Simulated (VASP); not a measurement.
AlGa$_{3}$N$_{4}$: geometry relaxation (part 4 of 4)

The same run, continued: AlGa$_{3}$N$_{4}$ (Cm, 8 atoms in the cell); Kohn-Sham DFT of a periodic cell, LDA, VASP PAW LDA potentials, recommended, no spin polarisation (VASP 6.6.1); cutoff 300 eV, 4×3×4 k-mesh, Gaussian smearing of 0.02 eV. 

Geometry of the input (Å; fractional positions):
```
-3.1860  0.0000  0.0000
0.0000  5.5184  0.0000
1.5930  -2.7592  -5.1091
Ga 0.7504  0.4170  0.5007
Ga 0.2504  0.9170  0.5007
Ga 0.0004  0.3337  0.0007
Al 0.5004  0.8337  0.0007
N  0.5596  0.2263  0.1193
N  0.0596  0.7263  0.1193
N  0.8096  0.1430  0.6193
N  0.3096  0.6430  0.6193
```

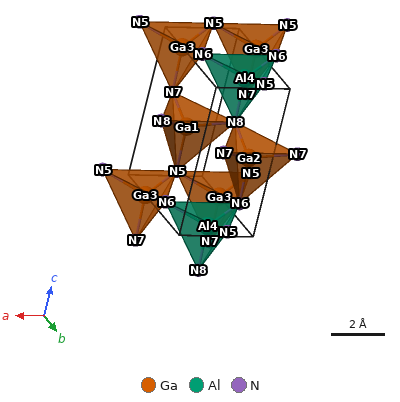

The geometry at step 10, counting from 0 (polyhedral view of the cell of the calculation, seen at an oblique angle; polyhedra are completed across the faces of the cell; atoms are numbered from 1 in the order of the input).

### CONTCAR
```
AlGa3N4
   1.00000000000000
    -3.0755832293191405    0.0000000000000000    0.0000000000000000
     0.0000000000000000    5.3184716580539044   -0.0012647473461988
     1.5377916146595703   -2.6580712398155661   -4.9798983488887281
  Ga              Al              N
     3     1     4
Direct
     0.7502483535679551    0.4181758034975452    0.5004967271359045
     0.2479133690512205    0.9135730671164243    0.4958267581024356
     0.9993063990056619    0.3322961605773818    0.9986127780113154
     0.5002798758460599    0.8335768832818600    0.0005597316921113
     0.5602724861923788    0.2214225645849684    0.1205449723847577
     0.0573010550800556    0.7298735139805660    0.1146021301601128
     0.8099508249461894    0.1424663187971619    0.6199016498923788
     0.3147276263104870    0.6486156781640864    0.6294552526209740

  0.00000000E+00  0.00000000E+00  0.00000000E+00
  0.00000000E+00  0.00000000E+00  0.00000000E+00
  0.00000000E+00  0.00000000E+00  0.00000000E+00
  0.00000000E+00  0.00000000E+00  0.00000000E+00
  0.00000000E+00  0.00000000E+00  0.00000000E+00
  0.00000000E+00  0.00000000E+00  0.00000000E+00
  0.00000000E+00  0.00000000E+00  0.00000000E+00
  0.00000000E+00  0.00000000E+00  0.00000000E+00
```

### Trajectory as extended XYZ (Å, eV, eV/Å), 21 frames, from step=0 to step=20
```
8
Lattice="-3.1860 0.0000 0.0000 0.0000 5.5184 0.0000 1.5930 -2.7592 -5.1091" Properties=species:S:1:pos:R:3:forces:R:3 step=0 energy=-58.12889
Ga   -1.5930    0.9197   -2.5582    0.0000   0.0496   0.1475
Ga    0.0000    3.6789   -2.5582    0.0000  -0.0522   0.1721
Ga    0.0000    1.8395   -0.0036    0.0000   0.0369   0.0569
Al   -1.5930    4.5987   -0.0036    0.0000  -0.0612   0.0396
N    -1.5930    0.9197   -0.6094    0.0000  -0.7681   0.1596
N     0.0000    3.6789   -0.6094    0.0000   0.7919   0.4483
N    -1.5930   -0.9197   -3.1640    0.0000   0.0053  -0.1039
N     0.0000    1.8395   -3.1640    0.0000  -0.0021  -0.9202
8
Lattice="-2.9031 0.0000 0.0000 0.0000 5.0243 -0.0018 1.4515 -2.5105 -4.7011" Properties=species:S:1:pos:R:3:forces:R:3 step=1 energy=-56.37491
Ga   -1.4515    0.8404   -2.3481    0.0000   0.1892   0.1719
Ga    0.0000    3.3481   -2.3479    0.0000  -0.1181   0.4975
Ga    0.0000    1.6764   -0.0014    0.0000   0.1419   0.0463
Al   -1.4515    4.1842   -0.0031    0.0000  -0.1345   0.0683
N    -1.4515    0.8038   -0.5541    0.0000  -0.0162  -0.2189
N     0.0000    3.3845   -0.5422    0.0000   0.0120  -0.0738
N    -1.4515   -0.8361   -2.9162    0.0000  -0.0505  -0.1645
N     0.0000    1.6757   -2.9533    0.0000  -0.0239  -0.3269
8
Lattice="-3.0844 0.0000 0.0000 0.0000 5.3410 -0.0006 1.5422 -2.6699 -4.9626" Properties=species:S:1:pos:R:3:forces:R:3 step=2 energy=-58.86931
Ga   -1.5422    0.8911   -2.4830    0.0000   0.0510   0.1160
Ga    0.0000    3.5602   -2.4830    0.0000  -0.0410   0.1981
Ga    0.0000    1.7808   -0.0029    0.0000   0.0335   0.0858
Al   -1.5422    4.4500   -0.0035    0.0000  -0.0424   0.0503
N    -1.5422    0.8796   -0.5898    0.0000  -0.6519   0.0953
N     0.0000    3.5716   -0.5861    0.0000   0.6625   0.3697
N    -1.5422   -0.8897   -3.0748    0.0000  -0.0079  -0.1015
N     0.0000    1.7807   -3.0868    0.0000  -0.0037  -0.8137
8
Lattice="-3.0796 0.0000 0.0000 0.0000 5.3325 -0.0007 1.5398 -2.6657 -4.9556" Properties=species:S:1:pos:R:3:forces:R:3 step=3 energy=-58.87144
Ga   -1.5398    0.8898   -2.4794    0.0000   0.0519   0.1135
Ga    0.0000    3.5546   -2.4794    0.0000  -0.0410   0.2006
Ga    0.0000    1.7781   -0.0029    0.0000   0.0340   0.0858
Al   -1.5398    4.4429   -0.0035    0.0000  -0.0422   0.0513
N    -1.5398    0.8776   -0.5889    0.0000  -0.6412   0.0909
N     0.0000    3.5667   -0.5849    0.0000   0.6510   0.3635
N    -1.5398   -0.8883   -3.0706    0.0000  -0.0085  -0.1013
N     0.0000    1.7779   -3.0832    0.0000  -0.0039  -0.8043
8
Lattice="-3.0775 0.0000 0.0000 0.0000 5.3288 -0.0007 1.5387 -2.6638 -4.9526" Properties=species:S:1:pos:R:3:forces:R:3 step=4 energy=-58.87134
Ga   -1.5387    0.8892   -2.4778    0.0000   0.0527   0.1137
Ga    0.0000    3.5521   -2.4778    0.0000  -0.0410   0.2023
Ga    0.0000    1.7768   -0.0029    0.0000   0.0342   0.0861
Al   -1.5387    4.4398   -0.0035    0.0000  -0.0423   0.0513
N    -1.5387    0.8767   -0.5885    0.0000  -0.6365   0.0878
N     0.0000    3.5645   -0.5844    0.0000   0.6459   0.3598
N    -1.5387   -0.8877   -3.0688    0.0000  -0.0087  -0.1011
N     0.0000    1.7766   -3.0816    0.0000  -0.0043  -0.7999
8
Lattice="-3.0763 0.0000 0.0000 0.0000 5.3234 -0.0011 1.5382 -2.6607 -4.9640" Properties=species:S:1:pos:R:3:forces:R:3 step=5 energy=-58.90030
Ga   -1.5382    0.8908   -2.4787    0.0000   0.0692  -0.0306
Ga    0.0000    3.5469   -2.4750    0.0000  -0.0530   0.1335
Ga   -1.5382   -0.8842   -4.9633    0.0000   0.0236  -0.0326
Al   -1.5382    4.4334   -0.0016    0.0000  -0.0551  -0.0221
N    -1.5382    0.8478   -0.5859    0.0000   0.2479  -0.1410
N     0.0000    3.5894   -0.5701    0.0000  -0.2130  -0.1044
N    -1.5382   -0.8869   -3.0803    0.0000  -0.0323   0.0231
N     0.0000    1.7749   -3.1243    0.0000   0.0126   0.1742
8
Lattice="-3.0766 0.0000 0.0000 0.0000 5.3245 -0.0010 1.5383 -2.6613 -4.9618" Properties=species:S:1:pos:R:3:forces:R:3 step=6 energy=-58.90210
Ga   -1.5383    0.8905   -2.4785    0.0000   0.0670   0.0002
Ga    0.0000    3.5479   -2.4756    0.0000  -0.0516   0.1506
Ga   -1.5383   -0.8847   -4.9617    0.0000   0.0288  -0.0100
Al   -1.5383    4.4346   -0.0020    0.0000  -0.0495  -0.0052
N    -1.5383    0.8534   -0.5864    0.0000   0.0722  -0.0951
N     0.0000    3.5846   -0.5729    0.0000  -0.0485  -0.0141
N    -1.5383   -0.8870   -3.0781    0.0000  -0.0279  -0.0027
N     0.0000    1.7752   -3.1161    0.0000   0.0095  -0.0237
8
Lattice="-3.0794 0.0000 0.0000 0.0000 5.3283 -0.0016 1.5397 -2.6627 -4.9814" Properties=species:S:1:pos:R:3:forces:R:3 step=7 energy=-58.90349
Ga   -1.5397    0.8942   -2.4884    0.0000  -0.0185  -0.0007
Ga    0.0000    3.5485   -2.4795    0.0000   0.0179   0.0377
Ga   -1.5397   -0.8836   -4.9819    0.0000  -0.0471   0.0922
Al   -1.5397    4.4357   -0.0026    0.0000   0.0581   0.0286
N    -1.5397    0.8561   -0.5926    0.0000   0.0175  -0.0742
N     0.0000    3.5862   -0.5756    0.0000  -0.0261  -0.0148
N    -1.5397   -0.8885   -3.0906    0.0000  -0.0149  -0.0171
N     0.0000    1.7772   -3.1309    0.0000   0.0129  -0.0516
8
Lattice="-3.0785 0.0000 0.0000 0.0000 5.3270 -0.0014 1.5392 -2.6622 -4.9750" Properties=species:S:1:pos:R:3:forces:R:3 step=8 energy=-58.90392
Ga   -1.5392    0.8930   -2.4851    0.0000   0.0089  -0.0010
Ga    0.0000    3.5483   -2.4782    0.0000  -0.0046   0.0740
Ga   -1.5392   -0.8840   -4.9753    0.0000  -0.0220   0.0586
Al   -1.5392    4.4354   -0.0024    0.0000   0.0232   0.0171
N    -1.5392    0.8552   -0.5906    0.0000   0.0350  -0.0809
N     0.0000    3.5856   -0.5747    0.0000  -0.0333  -0.0144
N    -1.5392   -0.8880   -3.0865    0.0000  -0.0192  -0.0111
N     0.0000    1.7766   -3.1260    0.0000   0.0120  -0.0423
8
Lattice="-3.0759 0.0000 0.0000 0.0000 5.3208 -0.0017 1.5380 -2.6588 -4.9776" Properties=species:S:1:pos:R:3:forces:R:3 step=9 energy=-58.90494
Ga   -1.5380    0.8930   -2.4866    0.0000  -0.0054  -0.0246
Ga    0.0000    3.5437   -2.4756    0.0000   0.0083   0.0173
Ga   -1.5380   -0.8832   -4.9759    0.0000  -0.0372   0.0497
Al   -1.5380    4.4306   -0.0020    0.0000   0.0375  -0.0019
N    -1.5380    0.8560   -0.5949    0.0000  -0.0042  -0.0281
N     0.0000    3.5800   -0.5758    0.0000   0.0052   0.0182
N    -1.5380   -0.8878   -3.0887    0.0000  -0.0141   0.0053
N     0.0000    1.7752   -3.1300    0.0000   0.0097  -0.0360
8
Lattice="-3.0751 0.0000 0.0000 0.0000 5.3189 -0.0018 1.5376 -2.6578 -4.9785" Properties=species:S:1:pos:R:3:forces:R:3 step=10 energy=-58.90504
Ga   -1.5376    0.8930   -2.4870    0.0000  -0.0100  -0.0324
Ga    0.0000    3.5422   -2.4748    0.0000   0.0124  -0.0006
Ga   -1.5376   -0.8830   -4.9760    0.0000  -0.0419   0.0469
Al   -1.5376    4.4291   -0.0019    0.0000   0.0420  -0.0082
N    -1.5376    0.8563   -0.5962    0.0000  -0.0159  -0.0115
N     0.0000    3.5782   -0.5761    0.0000   0.0166   0.0292
N    -1.5376   -0.8877   -3.0894    0.0000  -0.0125   0.0112
N     0.0000    1.7748   -3.1312    0.0000   0.0092  -0.0345
8
Lattice="-3.0749 0.0000 0.0000 0.0000 5.3183 -0.0018 1.5375 -2.6575 -4.9787" Properties=species:S:1:pos:R:3:forces:R:3 step=11 energy=-58.90504
Ga   -1.5375    0.8930   -2.4872    0.0000  -0.0114  -0.0346
Ga    0.0000    3.5418   -2.4745    0.0000   0.0136  -0.0057
Ga   -1.5375   -0.8829   -4.9761    0.0000  -0.0433   0.0462
Al   -1.5375    4.4287   -0.0019    0.0000   0.0432  -0.0100
N    -1.5375    0.8563   -0.5966    0.0000  -0.0189  -0.0073
N     0.0000    3.5777   -0.5762    0.0000   0.0196   0.0321
N    -1.5375   -0.8877   -3.0895    0.0000  -0.0121   0.0129
N     0.0000    1.7747   -3.1315    0.0000   0.0092  -0.0336
8
Lattice="-3.0751 0.0000 0.0000 0.0000 5.3178 -0.0018 1.5376 -2.6573 -4.9825" Properties=species:S:1:pos:R:3:forces:R:3 step=12 energy=-58.90534
Ga   -1.5376    0.8929   -2.4905    0.0000   0.0092  -0.0280
Ga    0.0000    3.5418   -2.4748    0.0000  -0.0124   0.0133
Ga   -1.5376   -0.8849   -4.9770    0.0000  -0.0024  -0.0067
Al   -1.5376    4.4303   -0.0020    0.0000  -0.0024  -0.0198
N    -1.5376    0.8562   -0.5990    0.0000   0.0038  -0.0027
N     0.0000    3.5776   -0.5756    0.0000  -0.0001   0.0207
N    -1.5376   -0.8886   -3.0916    0.0000  -0.0045   0.0197
N     0.0000    1.7751   -3.1362    0.0000   0.0087   0.0034
8
Lattice="-3.0751 0.0000 0.0000 0.0000 5.3179 -0.0018 1.5376 -2.6573 -4.9824" Properties=species:S:1:pos:R:3:forces:R:3 step=13 energy=-58.90533
Ga   -1.5376    0.8929   -2.4904    0.0000   0.0091  -0.0295
Ga    0.0000    3.5418   -2.4748    0.0000  -0.0115   0.0148
Ga   -1.5376   -0.8849   -4.9770    0.0000  -0.0045  -0.0038
Al   -1.5376    4.4303   -0.0020    0.0000  -0.0018  -0.0202
N    -1.5376    0.8562   -0.5990    0.0000   0.0039  -0.0034
N     0.0000    3.5776   -0.5756    0.0000   0.0003   0.0211
N    -1.5376   -0.8885   -3.0915    0.0000  -0.0046   0.0192
N     0.0000    1.7751   -3.1361    0.0000   0.0090   0.0018
8
Lattice="-3.0748 0.0000 0.0000 0.0000 5.3173 -0.0017 1.5374 -2.6571 -4.9810" Properties=species:S:1:pos:R:3:forces:R:3 step=14 energy=-58.90545
Ga   -1.5374    0.8931   -2.4913    0.0000   0.0059  -0.0138
Ga    0.0000    3.5410   -2.4729    0.0000  -0.0079   0.0101
Ga   -1.5374   -0.8857   -4.9749    0.0000   0.0034  -0.0129
Al   -1.5374    4.4303   -0.0028    0.0000  -0.0033  -0.0119
N    -1.5374    0.8563   -0.5995    0.0000   0.0087  -0.0050
N     0.0000    3.5773   -0.5742    0.0000  -0.0113   0.0140
N    -1.5374   -0.8890   -3.0897    0.0000  -0.0019   0.0162
N     0.0000    1.7754   -3.1357    0.0000   0.0064   0.0034
8
Lattice="-3.0746 0.0000 0.0000 0.0000 5.3171 -0.0016 1.5373 -2.6570 -4.9803" Properties=species:S:1:pos:R:3:forces:R:3 step=15 energy=-58.90547
Ga   -1.5373    0.8932   -2.4917    0.0000   0.0042  -0.0059
Ga    0.0000    3.5406   -2.4720    0.0000  -0.0061   0.0079
Ga   -1.5373   -0.8860   -4.9738    0.0000   0.0072  -0.0170
Al   -1.5373    4.4304   -0.0031    0.0000  -0.0043  -0.0077
N    -1.5373    0.8563   -0.5997    0.0000   0.0117  -0.0072
N     0.0000    3.5771   -0.5735    0.0000  -0.0174   0.0111
N    -1.5373   -0.8892   -3.0889    0.0000  -0.0007   0.0147
N     0.0000    1.7756   -3.1355    0.0000   0.0054   0.0041
8
Lattice="-3.0752 0.0000 0.0000 0.0000 5.3180 -0.0015 1.5376 -2.6576 -4.9802" Properties=species:S:1:pos:R:3:forces:R:3 step=16 energy=-58.90552
Ga   -1.5376    0.8935   -2.4926    0.0000   0.0011  -0.0003
Ga    0.0000    3.5408   -2.4711    0.0000  -0.0009   0.0021
Ga   -1.5376   -0.8866   -4.9736    0.0000   0.0042  -0.0117
Al   -1.5376    4.4313   -0.0036    0.0000  -0.0014  -0.0019
N    -1.5376    0.8567   -0.6002    0.0000   0.0091  -0.0042
N     0.0000    3.5775   -0.5726    0.0000  -0.0150   0.0057
N    -1.5376   -0.8897   -3.0881    0.0000   0.0004   0.0080
N     0.0000    1.7761   -3.1356    0.0000   0.0025   0.0023
8
Lattice="-3.0755 0.0000 0.0000 0.0000 5.3184 -0.0014 1.5377 -2.6579 -4.9802" Properties=species:S:1:pos:R:3:forces:R:3 step=17 energy=-58.90553
Ga   -1.5377    0.8937   -2.4930    0.0000  -0.0008   0.0038
Ga    0.0000    3.5409   -2.4707    0.0000   0.0019  -0.0015
Ga   -1.5377   -0.8869   -4.9735    0.0000   0.0033  -0.0093
Al   -1.5377    4.4318   -0.0039    0.0000  -0.0001   0.0014
N    -1.5377    0.8569   -0.6004    0.0000   0.0079  -0.0039
N     0.0000    3.5776   -0.5721    0.0000  -0.0141   0.0036
N    -1.5377   -0.8899   -3.0877    0.0000   0.0007   0.0050
N     0.0000    1.7765   -3.1357    0.0000   0.0013   0.0009
8
Lattice="-3.0755 0.0000 0.0000 0.0000 5.3183 -0.0013 1.5377 -2.6579 -4.9798" Properties=species:S:1:pos:R:3:forces:R:3 step=18 energy=-58.90554
Ga   -1.5377    0.8937   -2.4929    0.0000  -0.0006   0.0020
Ga    0.0000    3.5408   -2.4703    0.0000   0.0023  -0.0031
Ga   -1.5377   -0.8870   -4.9733    0.0000  -0.0003  -0.0022
Al   -1.5377    4.4317   -0.0039    0.0000   0.0003   0.0012
N    -1.5377    0.8571   -0.6005    0.0000   0.0033  -0.0005
N     0.0000    3.5773   -0.5717    0.0000  -0.0064   0.0010
N    -1.5377   -0.8900   -3.0872    0.0000   0.0010   0.0005
N     0.0000    1.7765   -3.1354    0.0000   0.0003   0.0010
8
Lattice="-3.0755 0.0000 0.0000 0.0000 5.3183 -0.0013 1.5377 -2.6579 -4.9798" Properties=species:S:1:pos:R:3:forces:R:3 step=19 energy=-58.90554
Ga   -1.5377    0.8937   -2.4929    0.0000  -0.0007   0.0023
Ga    0.0000    3.5408   -2.4703    0.0000   0.0025  -0.0035
Ga   -1.5377   -0.8870   -4.9733    0.0000  -0.0005  -0.0013
Al   -1.5377    4.4317   -0.0039    0.0000   0.0003   0.0011
N    -1.5377    0.8571   -0.6006    0.0000   0.0025   0.0004
N     0.0000    3.5772   -0.5717    0.0000  -0.0050   0.0003
N    -1.5377   -0.8900   -3.0872    0.0000   0.0012  -0.0004
N     0.0000    1.7765   -3.1354    0.0000  -0.0002   0.0011
8
Lattice="-3.0756 0.0000 0.0000 0.0000 5.3185 -0.0013 1.5378 -2.6581 -4.9799" Properties=species:S:1:pos:R:3:forces:R:3 step=20 energy=-58.90554
Ga   -1.5378    0.8937   -2.4930    0.0000   0.0010  -0.0012
Ga    0.0000    3.5409   -2.4703    0.0000  -0.0011   0.0007
Ga   -1.5378   -0.8871   -4.9734    0.0000   0.0000   0.0019
Al   -1.5378    4.4319   -0.0038    0.0000  -0.0001   0.0004
N    -1.5378    0.8572   -0.6006    0.0000   0.0004   0.0006
N     0.0000    3.5772   -0.5716    0.0000  -0.0018  -0.0006
N    -1.5378   -0.8900   -3.0872    0.0000   0.0013  -0.0020
N     0.0000    1.7765   -3.1354    0.0000   0.0003   0.0002
```

### Summary

- outcome: converged
- space group (tolerance 0.01 Å): Cm (8)
- electrons treated: 62
- free energy: −58.9055 eV
- Fermi energy: 6.489 eV
- gap on the k-point mesh: 3.03 eV
- pressure: −0.04 GPa
- final volume: 81.47 Å³
- largest force (length of the vector) at the end: 0.002 eV/Å
- final cell: a = 3.076 Å, b = 5.318 Å, c = 5.851 Å, α = 117.01°, β = 105.24°, γ = 90.00°
- hardware: 2 threads of Intel Xeon @ 2.50GHz (Skylake/Cascade Lake), 128 GiB of memory available, shared host
- wall time: 2.8 min (CPU time 5.6 min)
- peak memory: 0.15 GiB

### Remarks

The volume changed by more than 5 % on the plane waves of the start, so the result carries a basis error; a second relaxation from the end is advised.

A closer look at the VASP input:

There is a fault in the input of the VASP run above. ENCUT = 300 eV lies below the default cutoff (ENMAX) of the N potential. An incomplete basis shows most in the stress, where it acts as a false pressure (Pulay stress), and so also in a relaxed cell. The usual choice for stresses is about 1.3 times the largest ENMAX.

So the calculation was run again with this line in the INCAR, all else as before:

```
ENCUT = 520
```

|  | first run | second run |
| --- | --- | --- |
| relaxed volume per atom (Å³) | 10.18 | 10.90 |
| relaxed length of the first cell vector (Å) | 3.076 | 3.145 |
| relaxed length of the second cell vector (Å) | 5.318 | 5.432 |
| relaxed length of the third cell vector (Å) | 5.851 | 5.991 |
| gap on the k mesh (eV) | 3.03 | 2.61 |

With the change the relaxed volume per atom grows by 0.72 Å³ (7.1 %) and the gap falls by 0.42 eV. As far as this setting goes, the second run's values are the better ones. The other settings and the input cell are as before, and weren't tested.

Both runs used VASP 6.6.1, the later one in a build with local bug fixes that don't change this comparison. The second took 273 s on one core of an Intel Xeon 6975P-C, on a shared host.

The calculation was started with:

```sh
cat potpaw_LDA.64/Ga_d/POTCAR potpaw_LDA.64/Al/POTCAR potpaw_LDA.64/N/POTCAR > POTCAR
mpirun -np 2 vasp_std > vasp.out
```
